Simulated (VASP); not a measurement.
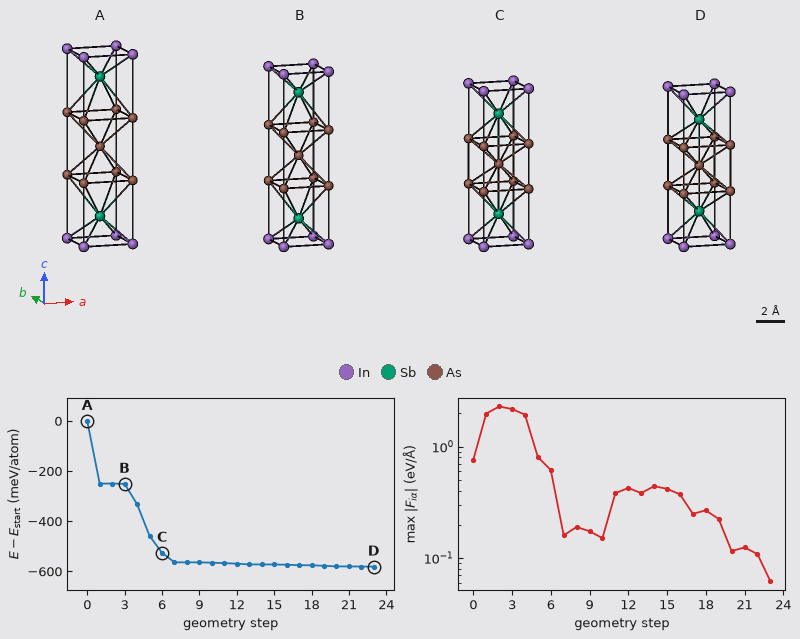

Frames of a relaxation of solid InSb$_{2}$As$_{3}$ (a generated structure, set up in P4/mmm), marked on the history of the run. The picture is a ball-and-stick view of the cell of the calculation, seen slightly off an axis.

The run lets cell and atoms move.

Computed with Kohn-Sham DFT of a periodic cell, PBE, VASP PAW PBE potentials, recommended in VASP 6.6.1.

The input:
```
SYSTEM = InSb2As3
PREC     = Normal         ! precision mode
ENCUT    = 520            ! plane-wave cutoff, eV
EDIFF    = 1E-4           ! SCF threshold, eV
ISMEAR   = 0              ! smearing method
SIGMA    = 0.15           ! smearing width, eV
LREAL    = .False.        ! projectors in reciprocal space
LASPH    = .True.         ! aspherical terms in the spheres
NELM     = 60             ! most SCF steps
ALGO     = Fast           ! electronic algorithm
ISIF     = 3              ! what is computed and relaxed
LWAVE    = .False.        ! write WAVECAR
LCHARG   = .False.        ! write CHGCAR
GGA      = PE             ! functional
IBRION   = 2              ! ionic algorithm
NSW      = 24             ! ionic steps
EDIFFG   = -0.08          ! ionic threshold
KPAR     = 2
```

Run as
```bash
cat potpaw_PBE.64/In_d/POTCAR potpaw_PBE.64/Sb/POTCAR potpaw_PBE.64/As/POTCAR > POTCAR
mpirun -np 2 vasp_std > vasp.out
```

Question: Describe the path.

Answer: The largest moves relative to the cell, 0.75 Å, are those of Sb atoms. By element the largest moves are Sb 0.75 Å, As 0.15 Å. In stays in place. The volume changes by −27.5 %, with a = b 3.746 → 3.560 Å (−5.0 %), c 13.939 → 11.190 Å (−19.7 %). Among the contacts that change: As–Sb 5.131 → 3.371 Å, As–As 4.593 → 3.392 Å, As–Sb 3.880 → 3.023 Å, As–As 3.506 → 3.035 Å. Bond angles that change, for instance: In–Sb–In 110.5° → 97.1°, In–Sb–In 71.0° → 64.0°. The space group stays P4/mmm (No. 123). Over 23 geometry steps the energy falls by 581 meV per atom. Largest force component: 0.76 eV/Å at the start, 0.062 eV/Å at the end. The pressure goes from −8.01 to −0.11 GPa. The volume changes by over a tenth within one run on a fixed set of plane waves, so the end point should be relaxed again from the new cell. From step 0 to 3: As atoms move most (0.04 Å), volume −23.7 %, energy −251 meV per atom. From step 3 to 6: Sb atoms move most (0.50 Å), volume −9.7 %, energy −275 meV per atom. From step 6 to 23: Sb atoms move most (0.23 Å), volume +5.1 %, energy −55.2 meV per atom.

```
step  E − E(0), meV/atom  largest force component, eV/Å  pressure, GPa  volume, Å³/atom
   0                0.00                         0.7612          -8.01           32.594
   1             -249.67                         1.9763          -0.99           25.494
   2             -249.16                         2.2909           1.92           24.539
   3             -250.73                         2.1748           0.77           24.881
   4             -331.47                         1.9335           1.86           24.017
   5             -457.67                         0.8060           7.91           21.508
   6             -525.59                         0.6163           3.88           22.477
   7             -563.57                         0.1598          -1.20           24.040
   8             -563.59                         0.1903          -0.59           23.924
   9             -563.63                         0.1739          -0.73           23.974
  10             -564.88                         0.1512          -0.67           23.891
  11             -566.66                         0.3819          -0.29           23.642
  12             -568.87                         0.4253           0.17           23.450
  13             -571.81                         0.3831           1.93           22.877
  14             -571.92                         0.4415           1.22           23.058
  15             -572.04                         0.4183           1.42           22.986
  16             -573.11                         0.3733           1.49           22.994
  17             -575.06                         0.2493           1.54           23.015
  18             -575.25                         0.2681           1.64           23.024
  19             -577.34                         0.2241           1.25           23.207
  20             -579.83                         0.1156          -0.44           23.761
  21             -579.83                         0.1245          -0.31           23.716
  22             -580.23                         0.1088          -0.25           23.695
  23             -580.80                         0.0620          -0.11           23.631
```

Run time: the PBE cell relaxation behind this (6 atoms in its input) needed 92 s of wall time on 2 MPI ranks of Intel Xeon 6975P-C (Granite Rapids). The host was shared with other jobs.

Refining the calculation:

There is a warning in the output of the VASP run above:

```
Your highest band is occupied at some k-points! Unless you are
performing a calculation for an insulator or semiconductor, without
unoccupied bands, you have included TOO FEW BANDS!! Please increase
the parameter NBANDS in file INCAR to ensure that the highest band
is unoccupied at all k-points. It is always recommended to include
a few unoccupied bands to accelerate the convergence of
molecular-dynamics runs (even for insulators or semiconductors),
since the presence of unoccupied bands improves wavefunction
prediction and helps to suppress 'band-crossings'.
```

With 23 bands the highest one wasn't always empty. A run without an empty band can't tell whether further states should be occupied, and if they should, its results are off.

The run was repeated with this line in the INCAR, and nothing else changed:

```
NBANDS = 33
```

The warning no longer appears.

|  | first run | second run |
| --- | --- | --- |
| relaxed volume per atom (Å³) | 23.63 | 23.46 |
| relaxed length of the first cell vector (Å) | 3.560 | 3.565 |
| relaxed length of the third cell vector (Å) | 11.190 | 11.074 |

The relaxed cell differs a little between the runs, which may also reflect where each relaxation stopped.

Both runs used VASP 6.6.1, the later one in a build with local bug fixes that don't change this comparison. The second took 184 s on one core of an Intel Xeon 6975P-C, on a shared host.
